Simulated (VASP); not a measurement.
## Run report: ZnO, workfunction calculation (part 2 of 2)

ZnO (slab, 8 atoms in the cell); Kohn-Sham DFT of a periodic cell, LDA, VASP PAW LDA potentials, recommended, no spin polarisation (VASP 6.6.1); cutoff 300 eV, 4×4×1 k-mesh, Gaussian smearing of 0.05 eV. The structure derives from an entry of the Crystallography Open Database.

Geometry of the input (Å; fractional positions):
```
3.2493  0.0000  0.0000
0.0000  5.2057  0.0000
0.0000  0.0000  13.7520
Zn 0.0000  0.5000  0.3636
Zn 0.5000  0.0000  0.4318
Zn 0.5000  0.5000  0.5682
Zn 1.0000  0.0000  0.6364
O  0.5000  0.3790  0.4318
O  0.0000  0.8790  0.3636
O  1.0000  0.3790  0.6364
O  0.5000  0.8790  0.5682
```

**Parts of OUTCAR, continued**
```
 k-point     1 :       0.0000    0.0000    0.0000
  band No.  band energies     occupation
      1     -20.9120      2.00000
      2     -20.5904      2.00000
      3     -19.1654      2.00000
      4     -19.0970      2.00000
      5      -9.3223      2.00000
      6      -9.2564      2.00000
      7      -9.1215      2.00000
      8      -9.0969      2.00000
      9      -8.8432      2.00000
     10      -8.7747      2.00000
     11      -8.4341      2.00000
     12      -8.3884      2.00000
     13      -8.3817      2.00000
     14      -8.3397      2.00000
     15      -8.1958      2.00000
     16      -8.0583      2.00000
     17      -7.9765      2.00000
     18      -7.8383      2.00000
     19      -7.8063      2.00000
     20      -7.6741      2.00000
     21      -7.6075      2.00000
     22      -7.3038      2.00000
     23      -7.2131      2.00000
     24      -7.1948      2.00000
     25      -7.1291      2.00000
     26      -6.8256      2.00000
     27      -6.1620      2.00000
     28      -5.5682      2.00000
     29      -5.0516      2.00000
     30      -4.3582      2.00000
     31      -3.9720      2.00000
     32      -3.6961      2.00000
     33      -3.6611      2.00000
     34      -3.3074      2.00000
     35      -3.1640      2.00000
     36      -2.8354      2.00000
     37      -2.2583      0.00000
     38      -0.9385      0.00000
     39       1.4186      0.00000
     40       2.7435      0.00000
     41       2.8210      0.00000
     42       3.0400      0.00000
     43       4.6192      0.00000

 k-point     2 :       0.2500    0.0000    0.0000
  band No.  band energies     occupation
      1     -20.7558      2.00000
      2     -20.4768      2.00000
      3     -19.0530      2.00000
      4     -19.0255      2.00000
      5      -9.1871      2.00000
      6      -9.1461      2.00000
      7      -8.9919      2.00000
      8      -8.9274      2.00000
      9      -8.7905      2.00000
     10      -8.7889      2.00000
     11      -8.5186      2.00000
     12      -8.5101      2.00000
     13      -8.3534      2.00000
     14      -8.3514      2.00000
     15      -7.9583      2.00000
     16      -7.9501      2.00000
     17      -7.8523      2.00000
     18      -7.8475      2.00000
     19      -7.5920      2.00000
     20      -7.5396      2.00000
     21      -7.5003      2.00000
     22      -7.3694      2.00000
     23      -7.3038      2.00000
     24      -7.1090      2.00000
     25      -7.0825      2.00000
     26      -6.8640      2.00000
     27      -6.3072      2.00000
     28      -5.8594      2.00000
     29      -5.5582      2.00000
     30      -5.4461      2.00000
     31      -4.5297      2.00000
     32      -4.1506      2.00000
     33      -3.9787      2.00000
     34      -3.7897      2.00000
     35      -3.6045      2.00000
     36      -3.2921      2.00000
     37      -0.8596      0.00000
     38      -0.4151      0.00000
     39       2.1471      0.00000
     40       3.4889      0.00000
     41       4.0542      0.00000
     42       4.2461      0.00000
     43       4.8872      0.00000

 k-point     3 :       0.5000    0.0000    0.0000
  band No.  band energies     occupation
      1     -20.5910      2.00000
      2     -20.3619      2.00000
      3     -18.9558      2.00000
      4     -18.9426      2.00000
      5      -9.0879      2.00000
      6      -9.0661      2.00000
      7      -8.9617      2.00000
      8      -8.9032      2.00000
      9      -8.6756      2.00000
     10      -8.5254      2.00000
     11      -8.4936      2.00000
     12      -8.4795      2.00000
     13      -8.2613      2.00000
     14      -8.2202      2.00000
     15      -8.0585      2.00000
     16      -7.9092      2.00000
     17      -7.8360      2.00000
     18      -7.8172      2.00000
     19      -7.6978      2.00000
     20      -7.5599      2.00000
     21      -7.4965      2.00000
     22      -7.4940      2.00000
     23      -7.1657      2.00000
     24      -7.0888      2.00000
     25      -6.7930      2.00000
     26      -6.7057      2.00000
     27      -6.5662      2.00000
     28      -6.3459      2.00000
     29      -6.0263      2.00000
     30      -5.6934      2.00000
     31      -4.9983      2.00000
     32      -4.9362      2.00000
     33      -4.4731      2.00000
     34      -4.0928      2.00000
     35      -3.5952      2.00000
     36      -3.5836      2.00000
     37       0.5068      0.00000
     38       0.7541      0.00000
     39       2.6900      0.00000
     40       3.3691      0.00000
     41       4.0690      0.00000
     42       4.2814      0.00000
     43       4.6750      0.00000

 k-point     4 :       0.0000    0.2500    0.0000
  band No.  band energies     occupation
      1     -20.8451      2.00000
      2     -20.6134      2.00000
      3     -19.1742      2.00000
      4     -19.1216      2.00000
      5      -9.3761      2.00000
      6      -9.3292      2.00000
      7      -9.1152      2.00000
      8      -9.0967      2.00000
      9      -8.9358      2.00000
     10      -8.9154      2.00000
     11      -8.4946      2.00000
     12      -8.4527      2.00000
     13      -8.3763      2.00000
     14      -8.3456      2.00000
     15      -8.2782      2.00000
     16      -8.2621      2.00000
     17      -7.9217      2.00000
     18      -7.8584      2.00000
     19      -7.8275      2.00000
     20      -7.7559      2.00000
     21      -7.5528      2.00000
     22      -7.3589      2.00000
     23      -7.2896      2.00000
     24      -7.2280      2.00000
     25      -6.6517      2.00000
     26      -6.4896      2.00000
     27      -5.7722      2.00000
     28      -5.4602      2.00000
     29      -4.8575      2.00000
     30      -4.3334      2.00000
     31      -4.3298      2.00000
     32      -3.9666      2.00000
     33      -3.5477      2.00000
     34      -3.3035      2.00000
     35      -3.2186      2.00000
     36      -2.9366      2.00000
     37      -1.4270      0.00000
     38      -0.6875      0.00000
     39       1.4122      0.00000
     40       2.2438      0.00000
     41       2.7847      0.00000
     42       2.8968      0.00000
     43       3.8774      0.00000

 k-point     5 :       0.2500    0.2500    0.0000
  band No.  band energies     occupation
      1     -20.7025      2.00000
      2     -20.5040      2.00000
      3     -19.0570      2.00000
      4     -19.0344      2.00000
      5      -9.2082      2.00000
      6      -9.1785      2.00000
      7      -9.0597      2.00000
      8      -9.0300      2.00000
      9      -8.8505      2.00000
     10      -8.8166      2.00000
     11      -8.5825      2.00000
     12      -8.5774      2.00000
     13      -8.3748      2.00000
     14      -8.3670      2.00000
     15      -8.1401      2.00000
     16      -8.0650      2.00000
     17      -7.9090      2.00000
     18      -7.9020      2.00000
     19      -7.7280      2.00000
     20      -7.6748      2.00000
     21      -7.3927      2.00000
     22      -7.3834      2.00000
     23      -7.3719      2.00000
     24      -7.1599      2.00000
     25      -6.6326      2.00000
     26      -6.4269      2.00000
     27      -6.0412      2.00000
     28      -6.0108      2.00000
     29      -5.2280      2.00000
     30      -5.1312      2.00000
     31      -4.6919      2.00000
     32      -4.1481      2.00000
     33      -4.0371      2.00000
     34      -3.7395      2.00000
     35      -3.5324      2.00000
     36      -3.3680      2.00000
     37      -0.4716      0.00000
     38      -0.2208      0.00000
     39       2.1395      0.00000
     40       3.4256      0.00000
     41       3.5964      0.00000
     42       4.1582      0.00000
     43       4.7758      0.00000

 [... the levels of 3 k-points are left out ...]

 k-point     9 :       0.5000    0.5000    0.0000
  band No.  band energies     occupation
      1     -20.4656      2.00000
      2     -20.4656      2.00000
      3     -18.9320      2.00000
      4     -18.9320      2.00000
      5      -9.1757      2.00000
      6      -9.1757      2.00000
      7      -9.1019      2.00000
      8      -9.1019      2.00000
      9      -8.6664      2.00000
     10      -8.6664      2.00000
     11      -8.5518      2.00000
     12      -8.5518      2.00000
     13      -8.3182      2.00000
     14      -8.3182      2.00000
     15      -8.1397      2.00000
     16      -8.1397      2.00000
     17      -8.0418      2.00000
     18      -8.0418      2.00000
     19      -7.7991      2.00000
     20      -7.7991      2.00000
     21      -7.1834      2.00000
     22      -7.1834      2.00000
     23      -7.1810      2.00000
     24      -7.1810      2.00000
     25      -6.6755      2.00000
     26      -6.6755      2.00000
     27      -6.6510      2.00000
     28      -6.6510      2.00000
     29      -4.9741      2.00000
     30      -4.9741      2.00000
     31      -4.3870      2.00000
     32      -4.3870      2.00000
     33      -4.3208      2.00000
     34      -4.3208      2.00000
     35      -3.5728      2.00000
     36      -3.5728      2.00000
     37       1.0286      0.00000
     38       1.0286      0.00000
     39       2.6434      0.00000
     40       2.6434      0.00000
     41       3.5168      0.00000
     42       3.5168      0.00000
     43       5.3819      0.00000

------------------------ aborting loop because EDIFF is reached ----------------------------------------

  FORCE on cell =-STRESS in cart. coord.  units (eV):
  Direction    XX          YY          ZZ          XY          YZ          ZX
  --------------------------------------------------------------------------------------
  -------------------------------------------------------------------------------------
  Total      -24.6502344    -26.3711853    -22.9538042      0.0000000      0.0000000      0.0000000
  in kB     -169.7835890   -181.6369940   -158.0990749      0.0000000      0.0000000      0.0000000
  external PRESSURE =    -169.8398860 kB  Pullay stress =       0.0000000 kB

 VOLUME and BASIS-vectors are now :
 -----------------------------------------------------------------------------
  energy-cutoff  :      300.00
  volume of cell :      232.61
      direct lattice vectors                 reciprocal lattice vectors
     3.249308000  0.000000000  0.000000000     0.307757836  0.000000000  0.000000000
     0.000000000  5.205709000  0.000000000     0.000000000  0.192096792  0.000000000
     0.000000000  0.000000000 13.751977695     0.000000000  0.000000000  0.072716814

 POSITION                                       TOTAL-FORCE (eV/Angst)
 -----------------------------------------------------------------------------------
      0.00000      2.60285      5.00000         0.000000      1.302488      1.652656
      1.62465      0.00000      5.93799         0.000000     -0.551773     -0.936011
      1.62465      2.60285      7.81398         0.000000     -0.551773      0.936011
      3.24931      0.00000      8.75198         0.000000      1.302488     -1.652656
      1.62465      1.97302      5.93799         0.000000     -0.038273     -1.172634
      0.00000      4.57587      5.00000         0.000000     -0.712442      0.682264
      3.24931      1.97302      8.75198         0.000000     -0.712442     -0.682264
      1.62465      4.57587      7.81398         0.000000     -0.038273      1.172634
 -----------------------------------------------------------------------------------
    total drift:                                0.000001      0.006440     -0.000174

  FREE ENERGIE OF THE ION-ELECTRON SYSTEM (eV)
  ---------------------------------------------------
  free  energy   TOTEN  =       -39.6203199559 eV

  energy  without entropy=      -39.6203199559  energy(sigma->0) =      -39.62031996

 vacuum level on the upper side and lower side of the slab         2.658         2.658
```

**CONTCAR**
```
ZnO
   1.00000000000000
     3.2493080000000001    0.0000000000000000    0.0000000000000000
     0.0000000000000000    5.2057089999999997    0.0000000000000000
     0.0000000000000000    0.0000000000000000   13.7519776953000008
  Zn              O
     4     4
Direct
     0.0000000000000000    0.5000000000000000    0.3635840685000034
     0.4999999998999982    0.0000000000000000    0.4317920342000008
     0.5000000000000000    0.5000000000000000    0.5682079657999992
     0.9999999998999982    0.0000000000000000    0.6364159314999966
     0.4999999998999982    0.3790100000000010    0.4317920342000008
     0.0000000000000000    0.8790100000000010    0.3635840685000034
     0.9999999998999982    0.3790100000000010    0.6364159314999966
     0.5000000000000000    0.8790100000000010    0.5682079657999992

  0.00000000E+00  0.00000000E+00  0.00000000E+00
  0.00000000E+00  0.00000000E+00  0.00000000E+00
  0.00000000E+00  0.00000000E+00  0.00000000E+00
  0.00000000E+00  0.00000000E+00  0.00000000E+00
  0.00000000E+00  0.00000000E+00  0.00000000E+00
  0.00000000E+00  0.00000000E+00  0.00000000E+00
  0.00000000E+00  0.00000000E+00  0.00000000E+00
  0.00000000E+00  0.00000000E+00  0.00000000E+00
```

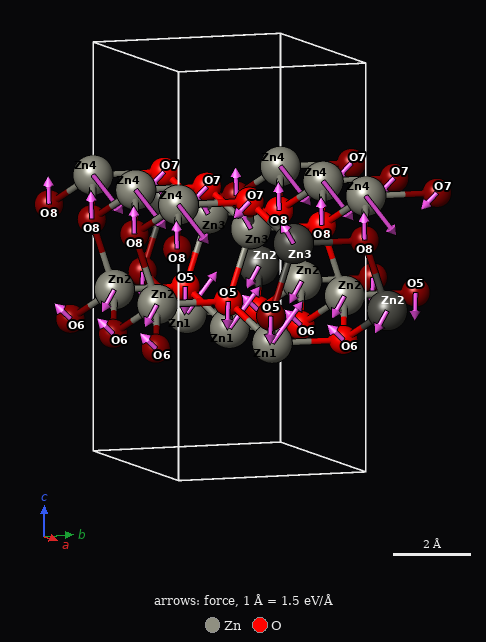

*Forces on the atoms as pink arrows (ball-and-stick view of the 2 × 1 repeat of the cell, with the vacuum cut short, seen slightly off an axis; neighbours outside the cell are drawn fainter; atoms are numbered from 1 in the order of the input).*

The largest act on Zn1, Zn4 (2.10 eV/Å); O5, O8 (1.17 eV/Å); Zn2, Zn3 (1.09 eV/Å); O6, O7 (0.99 eV/Å). The geometry is not a stationary point of this energy.

**Key numbers**

- outcome: converged
- electrons treated: 72
- free energy: −39.6203 eV
- gap on the k-point mesh: 0.58 eV
- largest force (length of the vector): 2.104 eV/Å
- wall time: 23 s (CPU time 45 s)
- peak memory: 0.17 GiB

Hardware used: 2 MPI ranks of Intel Xeon Platinum 8488C (Sapphire Rapids). The host was shared with other jobs.

Follow-up:

There is a fault in the input of the VASP run above. ENCUT = 300 eV lies below the default cutoff (ENMAX) of the O potential. An incomplete basis shows most in the stress, where it acts as a false pressure (Pulay stress), and so also in a relaxed cell. The usual choice for stresses is about 1.3 times the largest ENMAX.

So the calculation was run again with this line in the INCAR, and nothing else changed:

```
ENCUT = 520
```

|  | first run | second run |
| --- | --- | --- |
| pressure (GPa) | -16.98 | -4.46 |
| gap on the k mesh (eV) | 0.58 | 0.57 |
| largest force on an atom (eV/Å) | 2.104 | 2.059 |

With the change the pressure rises by 12.52 GPa and the largest force falls by 0.045 eV/Å. As far as this setting goes, the second run's values are the better ones. The other settings and the input cell are as before, and weren't tested.

Both runs used VASP 6.6.1, the later one in a build with local bug fixes that don't change this comparison. The second took 131 s on one core of an Intel Xeon Platinum 8259CL, on a shared host.

Launch command:

```sh
cat potpaw_LDA.64/Zn/POTCAR potpaw_LDA.64/O/POTCAR > POTCAR
mpirun -np 2 vasp_std > vasp.out
```
